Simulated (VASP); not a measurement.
## AlGaAs$_{2}$: potential calculation (part 2 of 2)

AlGaAs$_{2}$ (interface cell, 16 atoms in the cell); Kohn-Sham DFT of a periodic cell, LDA, VASP PAW LDA potentials, recommended, no spin polarisation (VASP 6.6.1); cutoff 220 eV, 3×2×1 k-mesh, Gaussian smearing of 0.05 eV. 

Geometry of the input (Å; fractional positions):
```
4.0397  0.0000  0.0000
0.0000  5.7130  0.0000
0.0000  0.0000  15.3978
Al 0.0000  0.9962  0.9958
Al 0.5000  0.4964  0.1213
Al 0.0000  0.9962  0.2466
Al 0.5000  0.4963  0.3720
As 0.0000  0.2532  0.1213
As 0.5000  0.7531  0.9958
As 0.0000  0.2530  0.3720
As 0.5000  0.7535  0.2466
As 0.0000  0.2538  0.6215
As 0.5000  0.7537  0.4970
As 0.0000  0.2539  0.8709
As 0.5000  0.7535  0.7463
Ga 0.0000  0.9967  0.4972
Ga 0.5000  0.4968  0.6216
Ga 0.0000  0.9970  0.7462
Ga 0.5000  0.4966  0.8706
```

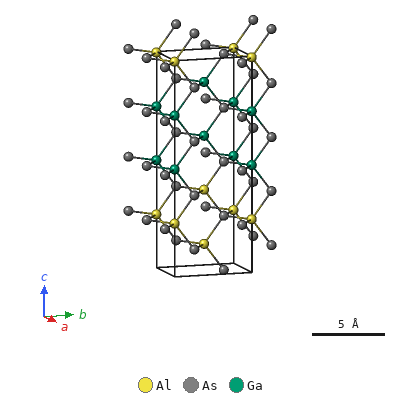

Fig. 1: The structure as given in the input (ball-and-stick view of the cell of the calculation, seen slightly off an axis; bonded neighbours outside the cell are drawn too). An atom can appear more than once, as a periodic image.

Parts of OUTCAR, continued:
```
 k-point     1 :       0.0000    0.0000    0.0000
  band No.  band energies     occupation
      1     -11.0939      2.00000
      2     -11.0771      2.00000
      3     -11.0500      2.00000
      4     -11.0480      2.00000
      5     -11.0330      2.00000
      6     -11.0069      2.00000
      7     -11.0001      2.00000
      8     -10.9981      2.00000
      9     -10.9837      2.00000
     10     -10.9770      2.00000
     11     -10.9722      2.00000
     12     -10.9659      2.00000
     13     -10.9609      2.00000
     14     -10.9558      2.00000
     15     -10.9448      2.00000
     16     -10.9436      2.00000
     17     -10.9315      2.00000
     18     -10.9263      2.00000
     19     -10.9211      2.00000
     20     -10.9118      2.00000
     21      -8.5155      2.00000
     22      -7.9884      2.00000
     23      -7.9250      2.00000
     24      -6.8291      2.00000
     25      -6.8179      2.00000
     26      -6.2540      2.00000
     27      -6.1566      2.00000
     28      -6.1194      2.00000
     29      -2.7155      2.00000
     30      -2.2374      2.00000
     31      -1.7640      2.00000
     32      -1.1884      2.00000
     33      -1.0363      2.00000
     34       0.3199      2.00000
     35       0.3220      2.00000
     36       0.7020      2.00000
     37       0.7183      2.00000
     38       1.2628      2.00000
     39       1.3094      2.00000
     40       1.3315      2.00000
     41       1.7672      2.00000
     42       1.7725      2.00000
     43       1.9218      2.00000
     44       2.7193      2.00000
     45       2.7446      2.00000
     46       2.8211      2.00000
     47       2.8253      2.00000
     48       3.5419      2.00000
     49       3.6815      2.00000
     50       3.8989      2.00000
     51       3.9733      2.00000
     52       4.2710      2.00000
     53       5.0613      0.00000
     54       5.1612      0.00000
     55       5.7258      0.00000
     56       5.7589      0.00000
     57       6.1496      0.00000
     58       6.4053      0.00000
     59       6.5536      0.00000
     60       6.8500      0.00000
     61       6.9787      0.00000
     62       7.6743      0.00000
     63       7.9364      0.00000
     64       8.0140      0.00000

 k-point     2 :       0.3333    0.0000    0.0000
  band No.  band energies     occupation
      1     -11.0993      2.00000
      2     -11.0949      2.00000
      3     -11.0717      2.00000
      4     -11.0547      2.00000
      5     -11.0256      2.00000
      6     -11.0180      2.00000
      7     -10.9904      2.00000
      8     -10.9884      2.00000
      9     -10.9706      2.00000
     10     -10.9683      2.00000
     11     -10.9669      2.00000
     12     -10.9648      2.00000
     13     -10.9553      2.00000
     14     -10.9531      2.00000
     15     -10.9515      2.00000
     16     -10.9493      2.00000
     17     -10.9307      2.00000
     18     -10.9301      2.00000
     19     -10.9198      2.00000
     20     -10.9190      2.00000
     21      -7.7598      2.00000
     22      -7.2882      2.00000
     23      -7.2593      2.00000
     24      -6.4210      2.00000
     25      -6.3593      2.00000
     26      -6.3451      2.00000
     27      -6.1587      2.00000
     28      -6.1460      2.00000
     29      -2.4582      2.00000
     30      -2.3807      2.00000
     31      -1.9326      2.00000
     32      -1.4421      2.00000
     33      -1.4284      2.00000
     34      -0.4322      2.00000
     35      -0.2679      2.00000
     36       0.0369      2.00000
     37       0.2020      2.00000
     38       0.4622      2.00000
     39       0.4717      2.00000
     40       1.0425      2.00000
     41       1.0475      2.00000
     42       1.2324      2.00000
     43       1.2351      2.00000
     44       1.4726      2.00000
     45       1.4731      2.00000
     46       1.8690      2.00000
     47       1.9675      2.00000
     48       1.9689      2.00000
     49       2.1941      2.00000
     50       2.2011      2.00000
     51       2.5780      2.00000
     52       3.8437      2.00000
     53       5.8051      0.00000
     54       5.8260      0.00000
     55       5.9657      0.00000
     56       6.0395      0.00000
     57       6.4222      0.00000
     58       6.5085      0.00000
     59       6.7290      0.00000
     60       7.1071      0.00000
     61       7.2545      0.00000
     62       7.6605      0.00000
     63       7.9267      0.00000
     64       7.9353      0.00000

 k-point     3 :       0.0000    0.5000    0.0000
  band No.  band energies     occupation
      1     -11.0823      2.00000
      2     -11.0816      2.00000
      3     -11.0612      2.00000
      4     -11.0607      2.00000
      5     -11.0175      2.00000
      6     -11.0165      2.00000
      7     -10.9997      2.00000
      8     -10.9995      2.00000
      9     -10.9908      2.00000
     10     -10.9904      2.00000
     11     -10.9775      2.00000
     12     -10.9756      2.00000
     13     -10.9611      2.00000
     14     -10.9609      2.00000
     15     -10.9429      2.00000
     16     -10.9423      2.00000
     17     -10.9324      2.00000
     18     -10.9307      2.00000
     19     -10.9181      2.00000
     20     -10.9165      2.00000
     21      -7.6510      2.00000
     22      -7.6489      2.00000
     23      -7.2448      2.00000
     24      -7.2432      2.00000
     25      -7.2010      2.00000
     26      -7.1984      2.00000
     27      -6.7104      2.00000
     28      -6.7103      2.00000
     29      -2.2657      2.00000
     30      -2.2643      2.00000
     31      -0.9723      2.00000
     32      -0.9716      2.00000
     33      -0.8531      2.00000
     34      -0.8524      2.00000
     35       0.2325      2.00000
     36       0.2330      2.00000
     37       2.2377      2.00000
     38       2.2397      2.00000
     39       2.2727      2.00000
     40       2.2730      2.00000
     41       2.2849      2.00000
     42       2.2850      2.00000
     43       2.5269      2.00000
     44       2.5301      2.00000
     45       2.5641      2.00000
     46       2.5663      2.00000
     47       2.8081      2.00000
     48       2.8089      2.00000
     49       2.8546      2.00000
     50       2.8549      2.00000
     51       2.9231      2.00000
     52       2.9257      2.00000
     53       5.1865      0.00000
     54       5.1875      0.00000
     55       6.1188      0.00000
     56       6.1215      0.00000
     57       6.4451      0.00000
     58       6.4478      0.00000
     59       6.5099      0.00000
     60       6.5112      0.00000
     61       7.5149      0.00000
     62       7.5193      0.00000
     63       8.2652      0.00000
     64       8.3088      0.00000

 k-point     4 :       0.3333    0.5000    0.0000
  band No.  band energies     occupation
      1     -11.0869      2.00000
      2     -11.0861      2.00000
      3     -11.0637      2.00000
      4     -11.0632      2.00000
      5     -11.0253      2.00000
      6     -11.0249      2.00000
      7     -10.9984      2.00000
      8     -10.9983      2.00000
      9     -10.9858      2.00000
     10     -10.9856      2.00000
     11     -10.9745      2.00000
     12     -10.9733      2.00000
     13     -10.9544      2.00000
     14     -10.9541      2.00000
     15     -10.9501      2.00000
     16     -10.9496      2.00000
     17     -10.9301      2.00000
     18     -10.9283      2.00000
     19     -10.9235      2.00000
     20     -10.9220      2.00000
     21      -7.1325      2.00000
     22      -7.1314      2.00000
     23      -6.7532      2.00000
     24      -6.7527      2.00000
     25      -6.7468      2.00000
     26      -6.7446      2.00000
     27      -6.2597      2.00000
     28      -6.2589      2.00000
     29      -2.1824      2.00000
     30      -2.1808      2.00000
     31      -1.9784      2.00000
     32      -1.9763      2.00000
     33      -1.3238      2.00000
     34      -1.3221      2.00000
     35      -1.2780      2.00000
     36      -1.2767      2.00000
     37       0.4782      2.00000
     38       0.4786      2.00000
     39       0.7900      2.00000
     40       0.7903      2.00000
     41       0.8074      2.00000
     42       0.8079      2.00000
     43       1.6122      2.00000
     44       1.6123      2.00000
     45       2.5404      2.00000
     46       2.5410      2.00000
     47       2.6347      2.00000
     48       2.6350      2.00000
     49       2.6788      2.00000
     50       2.6798      2.00000
     51       3.1701      2.00000
     52       3.1705      2.00000
     53       6.2384      0.00000
     54       6.2394      0.00000
     55       6.8539      0.00000
     56       6.8547      0.00000
     57       6.9495      0.00000
     58       6.9497      0.00000
     59       7.5866      0.00000
     60       7.5877      0.00000
     61       8.1960      0.00000
     62       8.1989      0.00000
     63       8.3035      0.00000
     64       8.3136      0.00000

------------------------ aborting loop because EDIFF is reached ----------------------------------------

  FORCE on cell =-STRESS in cart. coord.  units (eV):
  Direction    XX          YY          ZZ          XY          YZ          ZX
  --------------------------------------------------------------------------------------
  -------------------------------------------------------------------------------------
  Total      -16.5574688    -20.0354624     -5.8297798      0.0000000     -0.0035704      0.0000000
  in kB      -74.6508021    -90.3316417    -26.2840743      0.0000000     -0.0160976      0.0000000
  external PRESSURE =     -63.7555060 kB  Pullay stress =       0.0000000 kB

 VOLUME and BASIS-vectors are now :
 -----------------------------------------------------------------------------
  energy-cutoff  :      220.00
  volume of cell :      355.36
      direct lattice vectors                 reciprocal lattice vectors
     4.039695278  0.000000000  0.000000000     0.247543424  0.000000000  0.000000000
     0.000000000  5.712991850  0.000000000     0.000000000  0.175039634  0.000000000
     0.000000000  0.000000000 15.397770360     0.000000000  0.000000000  0.064944468

 POSITION                                       TOTAL-FORCE (eV/Angst)
 -----------------------------------------------------------------------------------
      0.00000      5.69151     15.33384         0.000000     -0.004603     -0.011111
      2.01985      2.83618      1.86776         0.000000     -0.005914     -0.015560
      0.00000      5.69143      3.79750         0.000000      0.008567      0.005725
      2.01985      2.83534      5.72723         0.000000     -0.008462      0.015704
      0.00000      1.44668      1.86835         0.000000      0.006528     -0.001879
      2.01985      4.30236     15.33352         0.000000     -0.001988      0.003705
      0.00000      1.44550      5.72745         0.000000      0.004619      0.003711
      2.01985      4.30501      3.79652         0.000000     -0.010232     -0.001256
      0.00000      1.44967      9.56969         0.000000     -0.009964      0.001416
      2.01985      4.30608      7.65277         0.000000     -0.003059     -0.009580
      0.00000      1.45050     13.40963         0.000000     -0.013508     -0.001523
      2.01985      4.30492     11.49116         0.000000      0.003286     -0.000877
      0.00000      5.69393      7.65574         0.000000      0.007242     -0.000086
      2.01985      2.83795      9.57124         0.000000      0.013681      0.005029
      0.00000      5.69592     11.48943         0.000000     -0.001456      0.006644
      2.01985      2.83694     13.40606         0.000000      0.015263     -0.000064
 -----------------------------------------------------------------------------------
    total drift:                               -0.000000      0.012978      0.007954

  FREE ENERGIE OF THE ION-ELECTRON SYSTEM (eV)
  ---------------------------------------------------
  free  energy   TOTEN  =       -78.8231755185 eV

  energy  without entropy=      -78.8231755185  energy(sigma->0) =      -78.82317552
```

CONTCAR:
```
AlGaAs2
   1.00000000000000
     4.0396952779999999    0.0000000000000000    0.0000000000000000
     0.0000000000000000    5.7129918499999999    0.0000000000000000
     0.0000000000000000    0.0000000000000000   15.3977703598000009
  Al              As              Ga
     4     8     4
Direct
     0.0000000000000000    0.9962401277064004    0.9958483684051700
     0.5000000000000000    0.4964443632112108    0.1213008285960200
     0.0000000000000000    0.9962257609162748    0.2466269211523979
     0.5000000000000000    0.4962968426720664    0.3719517460498949
     0.0000000000000000    0.2532256996198541    0.1213393146045831
     0.5000000000000000    0.7530842623142249    0.9958271119874382
     0.0000000000000000    0.2530203105248390    0.3719660315904818
     0.5000000000000000    0.7535474231061983    0.2465629471176598
     0.0000000000000000    0.2537504591749453    0.6214983831772969
     0.5000000000000000    0.7537338616612388    0.4970053325881310
     0.0000000000000000    0.2538944597109989    0.8708813437086604
     0.5000000000000000    0.7535314407620817    0.7462873931847653
     0.0000000000000000    0.9966625701384828    0.4971981314190401
     0.5000000000000000    0.4967541170577192    0.6215993232167136
     0.0000000000000000    0.9970118642507799    0.7461748067959064
     0.5000000000000000    0.4965764371726777    0.8706491674058512

  0.00000000E+00  0.00000000E+00  0.00000000E+00
  0.00000000E+00  0.00000000E+00  0.00000000E+00
  0.00000000E+00  0.00000000E+00  0.00000000E+00
  0.00000000E+00  0.00000000E+00  0.00000000E+00
  0.00000000E+00  0.00000000E+00  0.00000000E+00
  0.00000000E+00  0.00000000E+00  0.00000000E+00
  0.00000000E+00  0.00000000E+00  0.00000000E+00
  0.00000000E+00  0.00000000E+00  0.00000000E+00
  0.00000000E+00  0.00000000E+00  0.00000000E+00
  0.00000000E+00  0.00000000E+00  0.00000000E+00
  0.00000000E+00  0.00000000E+00  0.00000000E+00
  0.00000000E+00  0.00000000E+00  0.00000000E+00
  0.00000000E+00  0.00000000E+00  0.00000000E+00
  0.00000000E+00  0.00000000E+00  0.00000000E+00
  0.00000000E+00  0.00000000E+00  0.00000000E+00
  0.00000000E+00  0.00000000E+00  0.00000000E+00
```

Timing: the VASP run behind this (16 atoms in its input) needed 6.1 s of wall time on 8 MPI ranks of Intel Xeon Platinum 8559C (Emerald Rapids). Command: `mpirun -np 8 vasp_std > vasp.out`. The host was shared with other jobs.

Refining the calculation:

A setting needs another look in the VASP run above. ENCUT = 220 eV lies below the default cutoff (ENMAX) of the Ga_d potential. An incomplete basis shows most in the stress, where it acts as a false pressure (Pulay stress), and so also in a relaxed cell. The usual choice for stresses is about 1.3 times the largest ENMAX.

So the calculation was run again with this line in the INCAR, all else as before:

```
ENCUT = 380
```

|  | first run | second run |
| --- | --- | --- |
| pressure (GPa) | -6.38 | 0.20 |
| gap on the k mesh (eV) | 0.79 | 0.79 |
| largest force on an atom (eV/Å) | 0.018 | 0.025 |

With the change the pressure rises by 6.58 GPa. As far as this setting goes, the second run's values are the better ones. The other settings and the input cell are as before, and weren't tested.

Both runs used VASP 6.6.1, the later one in a build with local bug fixes that don't change this comparison. The second took 85 s on one core of an Intel Xeon Platinum 8375C, on a shared host.
